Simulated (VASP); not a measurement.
# Run report: Be₃ZnTe₄, geometry relaxation (part 4 of 4)

Be₃ZnTe₄ (P1, 8 atoms in the cell); Kohn-Sham DFT of a periodic cell, PBE, VASP PAW PBE potentials, recommended, no spin polarisation (VASP 6.6.1); cutoff 520 eV, 4×4×4 k-mesh, Gaussian smearing of 0.05 eV. The structure was built on a prototype by a generator; it need not be a known phase.

Geometry of the input (Å; fractional positions):
```
-2.8032  2.9162  5.8423
2.8766  -2.9381  5.8901
2.7690  2.9039  -5.8533
Be 0.4970  0.4870  0.9840
Be 0.7398  0.2244  0.4896
Be 0.2493  0.7386  0.4853
Zn 0.9992  0.0040  0.0184
Te 0.1217  0.1227  0.4987
Te 0.6177  0.5889  0.4767
Te 0.8552  0.3672  1.0000
Te 0.4173  0.8355  0.9647
```

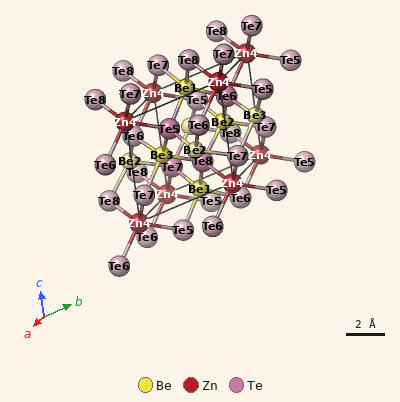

Figure 1. The geometry at step 9, counting from 0 (ball-and-stick view of the reduced cell, seen slightly off an axis; neighbours outside the cell are drawn fainter; atoms are numbered from 1 in the order of the input).

**Parts of OUTCAR, continued**
```
 k-point     4 :      -0.0000    0.2500    0.0000
  band No.  band energies     occupation
      1      -7.4802      2.00000
      2      -6.3182      2.00000
      3      -6.1865      2.00000
      4      -6.1585      2.00000
      5      -2.3890      2.00000
      6      -2.3776      2.00000
      7      -2.3487      2.00000
      8      -2.3445      2.00000
      9      -2.3374      2.00000
     10      -0.3766      2.00000
     11      -0.3150      2.00000
     12      -0.1283      2.00000
     13       0.6864      2.00000
     14       1.1994      2.00000
     15       1.4191      2.00000
     16       1.6513      2.00000
     17       2.1942      2.00000
     18       2.3582      2.00000
     19       2.7838      2.00000
     20       3.6223      2.00000
     21       3.9757      2.00000
     22       7.2323      0.00000
     23       7.4215      0.00000
     24       7.7500      0.00000
     25       8.0099      0.00000
     26       8.1186      0.00000

 k-point     5 :       0.2500    0.2500    0.0000
  band No.  band energies     occupation
      1      -7.2097      2.00000
      2      -6.3995      2.00000
      3      -6.3351      2.00000
      4      -6.3072      2.00000
      5      -2.4098      2.00000
      6      -2.3819      2.00000
      7      -2.3740      2.00000
      8      -2.3341      2.00000
      9      -2.3303      2.00000
     10      -0.5061      2.00000
     11      -0.3133      2.00000
     12      -0.2822      2.00000
     13       1.1228      2.00000
     14       1.4328      2.00000
     15       1.4859      2.00000
     16       1.6166      2.00000
     17       2.3127      2.00000
     18       2.5482      2.00000
     19       2.5633      2.00000
     20       3.7180      2.00000
     21       3.7625      2.00000
     22       6.9158      0.00000
     23       7.2080      0.00000
     24       7.3676      0.00000
     25       7.5163      0.00000
     26       8.7305      0.00000

 [... the levels of 18 k-points are left out ...]

 k-point    24 :       0.2500   -0.2500    0.2500
  band No.  band energies     occupation
      1      -7.0473      2.00000
      2      -6.6444      2.00000
      3      -6.5173      2.00000
      4      -6.0900      2.00000
      5      -2.4256      2.00000
      6      -2.3928      2.00000
      7      -2.3497      2.00000
      8      -2.3465      2.00000
      9      -2.3327      2.00000
     10      -0.2443      2.00000
     11      -0.0486      2.00000
     12       0.2171      2.00000
     13       0.9507      2.00000
     14       1.2037      2.00000
     15       1.3730      2.00000
     16       1.4669      2.00000
     17       1.5158      2.00000
     18       2.6780      2.00000
     19       2.8285      2.00000
     20       3.2970      2.00000
     21       3.3095      2.00000
     22       7.0080      0.00000
     23       7.7273      0.00000
     24       8.0628      0.00000
     25       8.3456      0.00000
     26       9.3200      0.00000

 [... further k-points ...]

------------------------ aborting loop because EDIFF is reached ----------------------------------------

  FORCE on cell =-STRESS in cart. coord.  units (eV):
  Direction    XX          YY          ZZ          XY          YZ          ZX
  --------------------------------------------------------------------------------------
  -------------------------------------------------------------------------------------
  Total       -0.0498491     -0.0385000     -0.0607855      0.0014474      0.0133440      0.0176472
  in kB       -0.4097796     -0.3164858     -0.4996818      0.0118981      0.1096929      0.1450669
  external PRESSURE =      -0.4086491 kB  Pullay stress =       0.0000000 kB

 VOLUME and BASIS-vectors are now :
 -----------------------------------------------------------------------------
  energy-cutoff  :      520.00
  volume of cell :      194.90
      direct lattice vectors                 reciprocal lattice vectors
    -2.903960962  2.898635919  5.788166157     0.000032578  0.172365757  0.086464178
     2.898131734 -2.904151135  5.788313784     0.172330087 -0.000019318  0.086468810
     2.905202170  2.903570866 -5.789343577     0.172332004  0.172311387  0.000168868

 POSITION                                       TOTAL-FORCE (eV/Angst)
 -----------------------------------------------------------------------------------
      2.82627      2.92063     -0.04020         0.001304     -0.002281      0.004953
     -0.07802      2.91219      2.85272         0.000478      0.003992      0.010873
      2.82286      0.01212      2.85902        -0.005110     -0.001843     -0.006553
      5.72858      0.02219     -0.03695         0.001744      0.001256     -0.000743
      1.46084      1.54995     -1.55017        -0.014524     -0.002456      0.008579
      1.29435      1.38516      4.24101        -0.008933     -0.000895     -0.002351
      1.45345      4.28472      1.47195         0.007396     -0.002187     -0.001092
      4.18723      1.54563      1.47342         0.017644      0.004414     -0.013666
 -----------------------------------------------------------------------------------
    total drift:                               -0.005662     -0.004178      0.008765

  FREE ENERGIE OF THE ION-ELECTRON SYSTEM (eV)
  ---------------------------------------------------
  free  energy   TOTEN  =       -27.9643636529 eV

  energy  without entropy=      -27.9643636529  energy(sigma->0) =      -27.96436365

 reached required accuracy - stopping structural energy minimisation
```

**CONTCAR**
```
Be3ZnTe4
   1.00000000000000
    -2.9039609620963676    2.8986359190477669    5.7881661572286696
     2.8981317335662471   -2.9041511351367739    5.7883137835720095
     2.9052021701111514    2.9035708661031663   -5.7893435770172470
  Be              Zn              Te
     3     1     4
Direct
     0.5000329117725451    0.4835182746266173    0.9903067918424230
     0.7486174575703377    0.2331694226072714    0.4888390540604456
     0.2493843529490953    0.7336788148938974    0.4890401878229044
     0.0008169339073369    0.9840109092159760    0.9910356380091412
     0.1331723968301993    0.1176758067835891    0.5185622527265494
     0.6054921314315909    0.5897434147425811    0.4624535596127043
     0.8658568949925480    0.3776692091969226    0.9890303889056434
     0.3939481205463488    0.8489610479331552    0.9881716770201792

  0.00000000E+00  0.00000000E+00  0.00000000E+00
  0.00000000E+00  0.00000000E+00  0.00000000E+00
  0.00000000E+00  0.00000000E+00  0.00000000E+00
  0.00000000E+00  0.00000000E+00  0.00000000E+00
  0.00000000E+00  0.00000000E+00  0.00000000E+00
  0.00000000E+00  0.00000000E+00  0.00000000E+00
  0.00000000E+00  0.00000000E+00  0.00000000E+00
  0.00000000E+00  0.00000000E+00  0.00000000E+00
```

**Trajectory as extended XYZ (Å, eV, eV/Å), 18 frames, from step=0 to step=17**
```
8
Lattice="-2.8032 2.9162 5.8423 2.8766 -2.9381 5.8901 2.7690 2.9039 -5.8533" Properties=species:S:1:pos:R:3:forces:R:3 step=0 energy=-27.16564
Be    2.7324    2.8762    0.0122    0.2564  -0.0815  -0.5437
Be   -0.0727    2.9199    2.7783    0.1380   0.1595   0.3386
Be    2.7697   -0.0337    2.9666   -0.4009  -0.4385   0.3207
Zn   -2.7385    2.9555    5.7540   -1.7812  -0.4179   0.9188
Te    1.3928    1.4424   -1.4849    1.0263   1.7143  -1.4255
Te    1.2825    1.4551    4.2877   -0.2390  -0.6361   0.1676
Te    1.4281    4.3189    1.3059   -0.3104  -0.1338   1.6397
Te    3.9050    1.5637    1.7120    1.3109  -0.1659  -1.4161
8
Lattice="-2.8847 2.8622 5.8726 2.8543 -3.0207 5.9382 2.9059 3.0400 -5.9513" Properties=species:S:1:pos:R:3:forces:R:3 step=1 energy=-27.71164
Be    2.8286    2.9394   -0.0722    0.1479   0.2137  -0.1788
Be   -0.0642    2.9357    2.7798    0.1100   0.0915   0.2368
Be    2.7793   -0.0639    2.9781   -0.0320   0.1070  -0.0882
Zn    2.8545    2.9012    5.8152   -0.4378   0.4027   0.0384
Te    1.5003    1.5787   -1.5948   -0.2015   0.1097  -0.0924
Te    1.2722    1.4066    4.2966   -0.0967  -0.3417   0.0940
Te    1.4711    4.3708    1.3313   -0.1227  -0.1625   0.7708
Te    4.0496    1.5967    1.6010    0.6327  -0.4204  -0.7807
8
Lattice="-2.9014 2.8511 5.8788 2.8498 -3.0376 5.9481 2.9340 3.0679 -5.9714" Properties=species:S:1:pos:R:3:forces:R:3 step=2 energy=-27.72285
Be    2.8484    2.9524   -0.0895    0.1375   0.2604  -0.1123
Be   -0.0625    2.9389    2.7801    0.1060   0.0788   0.2147
Be    2.7813   -0.0702    2.9805    0.0123   0.1703  -0.1338
Zn    2.8437    2.8970    5.8203   -0.2852   0.4385  -0.0286
Te    1.5225    1.6067   -1.6175   -0.3415  -0.0917   0.0503
Te    1.2701    1.3966    4.2985   -0.0690  -0.2864   0.0746
Te    1.4799    4.3814    1.3366   -0.0859  -0.1784   0.6074
Te    4.0793    1.6036    1.5782    0.5259  -0.3914  -0.6724
8
Lattice="-2.8685 2.8526 5.7898 2.8726 -2.9682 5.8508 2.8931 2.9905 -5.8465" Properties=species:S:1:pos:R:3:forces:R:3 step=3 energy=-27.89005
Be    2.8449    2.9227   -0.0690    0.0127   0.1994  -0.0072
Be   -0.0462    2.9234    2.7677    0.0005  -0.0481   0.1874
Be    2.7829   -0.0518    2.9433    0.0497   0.1743  -0.1903
Zn    5.6933    0.0550   -0.0221   -0.0550   0.2135  -0.0755
Te    1.5021    1.5888   -1.5884   -0.3210  -0.2007   0.1576
Te    1.2784    1.3812    4.2506    0.0214  -0.0713   0.0641
Te    1.4685    4.3215    1.3954    0.0003  -0.0857   0.1973
Te    4.1122    1.5656    1.5336    0.2914  -0.1813  -0.3335
8
Lattice="-2.8528 2.8533 5.7472 2.8835 -2.9349 5.8042 2.8735 2.9535 -5.7868" Properties=species:S:1:pos:R:3:forces:R:3 step=4 energy=-27.91186
Be    2.8432    2.9084   -0.0591   -0.0620   0.1398   0.0662
Be   -0.0384    2.9160    2.7617   -0.0649  -0.1370   0.1884
Be    2.7836   -0.0431    2.9255    0.0782   0.1747  -0.2218
Zn    5.6685    0.0594   -0.0048    0.1022   0.0597  -0.1474
Te    1.4923    1.5801   -1.5745   -0.3177  -0.2410   0.2258
Te    1.2824    1.3738    4.2276    0.0799   0.0627   0.0319
Te    1.4631    4.2930    1.4234    0.0692  -0.0272  -0.0133
Te    4.1279    1.5474    1.5124    0.1151  -0.0318  -0.1298
8
Lattice="-2.8809 2.8986 5.7716 2.9054 -2.9106 5.7904 2.8825 2.9102 -5.7762" Properties=species:S:1:pos:R:3:forces:R:3 step=5 energy=-27.94168
Be    2.8466    2.9089   -0.0408   -0.1269   0.0614   0.0610
Be   -0.0526    2.9272    2.7939   -0.1026  -0.0901   0.1787
Be    2.8010   -0.0247    2.9140    0.0352   0.1375  -0.1475
Zn    5.7007    0.0458   -0.0148    0.0395  -0.0327  -0.0471
Te    1.4778    1.5547   -1.5564   -0.1125  -0.1097   0.0982
Te    1.2861    1.3968    4.2416    0.1123   0.0258  -0.0269
Te    1.4590    4.2959    1.4545    0.0412  -0.0030  -0.0307
Te    4.1551    1.5393    1.5082    0.1139   0.0108  -0.0857
8
Lattice="-2.8977 2.9257 5.7863 2.9185 -2.8960 5.7822 2.8879 2.8844 -5.7698" Properties=species:S:1:pos:R:3:forces:R:3 step=6 energy=-27.94627
Be    2.8486    2.9092   -0.0298   -0.1600   0.0121   0.0614
Be   -0.0611    2.9339    2.8132   -0.1211  -0.0686   0.1680
Be    2.8113   -0.0137    2.9071    0.0126   0.1074  -0.1055
Zn    5.7200    0.0377   -0.0208   -0.0027  -0.0980   0.0186
Te    1.4691    1.5396   -1.5456    0.0064  -0.0019   0.0073
Te    1.2883    1.4105    4.2500    0.1374   0.0054  -0.0570
Te    1.4565    4.2976    1.4731    0.0259   0.0192  -0.0386
Te    4.1714    1.5344    1.5057    0.1015   0.0244  -0.0541
8
Lattice="-2.9127 2.9105 5.7883 2.9054 -2.8979 5.7786 2.9089 2.8923 -5.7804" Properties=species:S:1:pos:R:3:forces:R:3 step=7 energy=-27.95638
Be    2.8449    2.9126   -0.0363   -0.0636   0.0148  -0.0043
Be   -0.0735    2.9193    2.8234   -0.0329   0.0015   0.0906
Be    2.8103   -0.0048    2.8889    0.0513   0.0699  -0.0907
Zn    5.7284    0.0395   -0.0362    0.0322  -0.0815   0.0171
Te    1.4703    1.5371   -1.5468    0.0172   0.0376  -0.0124
Te    1.2910    1.4046    4.2416    0.0235  -0.0577  -0.0235
Te    1.4620    4.2918    1.4623   -0.0495  -0.0067   0.0294
Te    4.1852    1.5346    1.4852    0.0218   0.0221  -0.0062
8
Lattice="-2.9200 2.9031 5.7893 2.8989 -2.8987 5.7769 2.9192 2.8961 -5.7855" Properties=species:S:1:pos:R:3:forces:R:3 step=8 energy=-27.95760
Be    2.8431    2.9142   -0.0395   -0.0174   0.0121  -0.0345
Be   -0.0796    2.9121    2.8284    0.0060   0.0303   0.0565
Be    2.8098   -0.0004    2.8800    0.0681   0.0501  -0.0824
Zn    5.7325    0.0404   -0.0437    0.0492  -0.0735   0.0174
Te    1.4709    1.5359   -1.5474    0.0197   0.0636  -0.0260
Te    1.2924    1.4017    4.2375   -0.0262  -0.0892  -0.0052
Te    1.4648    4.2890    1.4571   -0.0817  -0.0163   0.0620
Te    4.1920    1.5348    1.4751   -0.0177   0.0228   0.0123
8
Lattice="-2.9100 2.8968 5.7821 2.8955 -2.8955 5.7745 2.9106 2.8942 -5.7799" Properties=species:S:1:pos:R:3:forces:R:3 step=9 energy=-27.96114
Be    2.8339    2.9126   -0.0398   -0.0039   0.0021  -0.0158
Be   -0.0789    2.9076    2.8328    0.0118   0.0187   0.0430
Be    2.8108    0.0055    2.8708    0.0503   0.0172  -0.0609
Zn    5.7241    0.0356   -0.0397    0.0316  -0.0483  -0.0033
Te    1.4671    1.5377   -1.5463    0.0023   0.0457  -0.0167
Te    1.2931    1.3931    4.2334   -0.0383  -0.0358   0.0049
Te    1.4587    4.2818    1.4596   -0.0354  -0.0249   0.0552
Te    4.1859    1.5347    1.4747   -0.0184   0.0254  -0.0064
8
Lattice="-2.9045 2.8934 5.7782 2.8937 -2.8937 5.7732 2.9058 2.8931 -5.7767" Properties=species:S:1:pos:R:3:forces:R:3 step=10 energy=-27.96187
Be    2.8289    2.9117   -0.0400    0.0057  -0.0028  -0.0056
Be   -0.0786    2.9051    2.8352    0.0176   0.0125   0.0348
Be    2.8113    0.0087    2.8657    0.0411  -0.0014  -0.0491
Zn    5.7195    0.0330   -0.0374    0.0221  -0.0357  -0.0147
Te    1.4650    1.5386   -1.5457   -0.0166   0.0296  -0.0106
Te    1.2936    1.3883    4.2311   -0.0375  -0.0153   0.0118
Te    1.4553    4.2779    1.4610   -0.0139  -0.0240   0.0499
Te    4.1825    1.5347    1.4745   -0.0186   0.0371  -0.0165
8
Lattice="-2.8935 2.8864 5.7703 2.8899 -2.8900 5.7706 2.8962 2.8909 -5.7705" Properties=species:S:1:pos:R:3:forces:R:3 step=11 energy=-27.96077
Be    2.8188    2.9099   -0.0403    0.0190  -0.0165   0.0179
Be   -0.0778    2.9001    2.8401    0.0228  -0.0059   0.0180
Be    2.8123    0.0152    2.8556    0.0157  -0.0456  -0.0234
Zn    5.7101    0.0277   -0.0329    0.0013  -0.0098  -0.0356
Te    1.4608    1.5406   -1.5446   -0.0404   0.0164  -0.0079
Te    1.2944    1.3788    4.2265   -0.0312   0.0266   0.0243
Te    1.4487    4.2700    1.4638    0.0349  -0.0245   0.0376
Te    4.1758    1.5346    1.4740   -0.0221   0.0593  -0.0308
8
Lattice="-2.9020 2.8918 5.7764 2.8928 -2.8928 5.7726 2.9036 2.8926 -5.7753" Properties=species:S:1:pos:R:3:forces:R:3 step=12 energy=-27.96191
Be    2.8265    2.9113   -0.0400    0.0089  -0.0053  -0.0007
Be   -0.0784    2.9039    2.8364    0.0194   0.0089   0.0307
Be    2.8115    0.0102    2.8634    0.0358  -0.0110  -0.0439
Zn    5.7173    0.0318   -0.0364    0.0231  -0.0377  -0.0192
Te    1.4640    1.5391   -1.5455   -0.0249   0.0247  -0.0137
Te    1.2937    1.3861    4.2300   -0.0366  -0.0027   0.0144
Te    1.4538    4.2761    1.4616   -0.0039  -0.0205   0.0517
Te    4.1810    1.5347    1.4744   -0.0218   0.0436  -0.0195
8
Lattice="-2.9014 2.8984 5.7860 2.8979 -2.8983 5.7845 2.9022 2.8972 -5.7844" Properties=species:S:1:pos:R:3:forces:R:3 step=13 energy=-27.96396
Be    2.8255    2.9175   -0.0394   -0.0042  -0.0110   0.0176
Be   -0.0776    2.9107    2.8495    0.0024  -0.0071   0.0177
Be    2.8208    0.0139    2.8610   -0.0035  -0.0241  -0.0127
Zn    5.7249    0.0241   -0.0343   -0.0106  -0.0060  -0.0202
Te    1.4622    1.5457   -1.5488   -0.0317   0.0109   0.0066
Te    1.2946    1.3845    4.2388   -0.0028   0.0229   0.0095
Te    1.4509    4.2822    1.4717    0.0356  -0.0173   0.0154
Te    4.1837    1.5411    1.4772    0.0148   0.0316  -0.0339
8
Lattice="-2.9014 2.8992 5.7872 2.8985 -2.8990 5.7860 2.9020 2.8978 -5.7855" Properties=species:S:1:pos:R:3:forces:R:3 step=14 energy=-27.96399
Be    2.8254    2.9183   -0.0393   -0.0052  -0.0120   0.0205
Be   -0.0775    2.9115    2.8511    0.0006  -0.0093   0.0168
Be    2.8220    0.0144    2.8607   -0.0077  -0.0258  -0.0081
Zn    5.7259    0.0231   -0.0340   -0.0128  -0.0036  -0.0198
Te    1.4620    1.5465   -1.5493   -0.0313   0.0060   0.0109
Te    1.2948    1.3843    4.2399   -0.0005   0.0313   0.0126
Te    1.4506    4.2830    1.4730    0.0396  -0.0167   0.0020
Te    4.1841    1.5419    1.4775    0.0173   0.0302  -0.0348
8
Lattice="-2.9012 2.9009 5.7896 2.8998 -2.9004 5.7889 2.9016 2.8990 -5.7878" Properties=species:S:1:pos:R:3:forces:R:3 step=15 energy=-27.96391
Be    2.8251    2.9199   -0.0391   -0.0080  -0.0123   0.0235
Be   -0.0773    2.9132    2.8544   -0.0029  -0.0118   0.0122
Be    2.8243    0.0153    2.8601   -0.0167  -0.0284  -0.0023
Zn    5.7278    0.0212   -0.0335   -0.0194   0.0041  -0.0216
Te    1.4616    1.5482   -1.5501   -0.0330  -0.0034   0.0194
Te    1.2950    1.3839    4.2421    0.0061   0.0399   0.0117
Te    1.4498    4.2846    1.4755    0.0465  -0.0186  -0.0013
Te    4.1848    1.5435    1.4782    0.0274   0.0307  -0.0415
8
Lattice="-2.9013 2.8997 5.7879 2.8989 -2.8994 5.7868 2.9019 2.8982 -5.7862" Properties=species:S:1:pos:R:3:forces:R:3 step=16 energy=-27.96399
Be    2.8253    2.9188   -0.0392   -0.0068  -0.0120   0.0213
Be   -0.0774    2.9120    2.8521   -0.0013  -0.0099   0.0154
Be    2.8227    0.0146    2.8606   -0.0111  -0.0267  -0.0066
Zn    5.7265    0.0225   -0.0338   -0.0116  -0.0077  -0.0213
Te    1.4619    1.5470   -1.5495   -0.0334   0.0084   0.0133
Te    1.2948    1.3842    4.2405    0.0024   0.0353   0.0138
Te    1.4503    4.2835    1.4737    0.0412  -0.0186   0.0007
Te    4.1843    1.5424    1.4777    0.0206   0.0311  -0.0366
8
Lattice="-2.9040 2.8986 5.7882 2.8981 -2.9042 5.7883 2.9052 2.9036 -5.7893" Properties=species:S:1:pos:R:3:forces:R:3 step=17 energy=-27.96436
Be    2.8263    2.9206   -0.0402    0.0013  -0.0023   0.0050
Be   -0.0780    2.9122    2.8527    0.0005   0.0040   0.0109
Be    2.8229    0.0121    2.8590   -0.0051  -0.0018  -0.0066
Zn    5.7286    0.0222   -0.0370    0.0017   0.0013  -0.0007
Te    1.4608    1.5500   -1.5502   -0.0145  -0.0025   0.0086
Te    1.2943    1.3852    4.2410   -0.0089  -0.0009  -0.0024
Te    1.4535    4.2847    1.4720    0.0074  -0.0022  -0.0011
Te    4.1872    1.5456    1.4734    0.0176   0.0044  -0.0137
```

**Results in brief**

- outcome: converged
- space group (tolerance 0.01 Å): P1 (1) → C2 (5)
- electrons treated: 42
- free energy: −27.9644 eV
- Fermi energy: 4.557 eV
- gap on the k-point mesh: 2.00 eV
- pressure: −0.04 GPa
- final volume: 194.90 Å³
- largest force (length of the vector) at the end: 0.023 eV/Å
- final cell: a = 7.095 Å, b = 7.095 Å, c = 7.098 Å, α = 131.73°, β = 131.74°, γ = 70.66°
- hardware: 2 threads of Intel Xeon (Granite Rapids), 64 GiB of memory available, shared host
- wall time: 4.4 min (CPU time 8.8 min)
- peak memory: 0.32 GiB

Follow-up:

There is a warning in the output of the VASP run above:

```
You have a (more or less) 'small supercell' and for smaller cells
it is recommended to use the reciprocal-space projection scheme!
The real-space optimization is not efficient for small cells and it
is also less accurate ...
Therefore, set LREAL=.FALSE. in the INCAR file.
```

LREAL = Auto evaluates the projectors on a real-space grid. That approximation is meant to save time in large cells, and LREAL = .FALSE. avoids its error.

The run was repeated with this line in the INCAR, and nothing else changed:

```
LREAL = .FALSE.
```

The warning no longer appears.

|  | first run | second run |
| --- | --- | --- |
| energy per atom, σ → 0 (eV) | -3.4955 | -3.4950 |
| relaxed volume per atom (Å³) | 24.36 | 24.33 |
| relaxed length of the first cell vector (Å) | 7.095 | 7.092 |
| relaxed length of the second cell vector (Å) | 7.095 | 7.091 |
| relaxed length of the third cell vector (Å) | 7.098 | 7.093 |
| gap on the k mesh (eV) | 2.00 | 2.00 |

Here the values hardly move, which could only be known by checking.

Both runs used VASP 6.6.1, the later one in a build with local bug fixes. The second took 9.5 min on one core of an Intel Xeon 6975P-C, on a shared host.

The run was launched with:

```sh
cat potpaw_PBE.64/Be/POTCAR potpaw_PBE.64/Zn/POTCAR potpaw_PBE.64/Te/POTCAR > POTCAR
mpirun -np 2 vasp_std > vasp.out
```
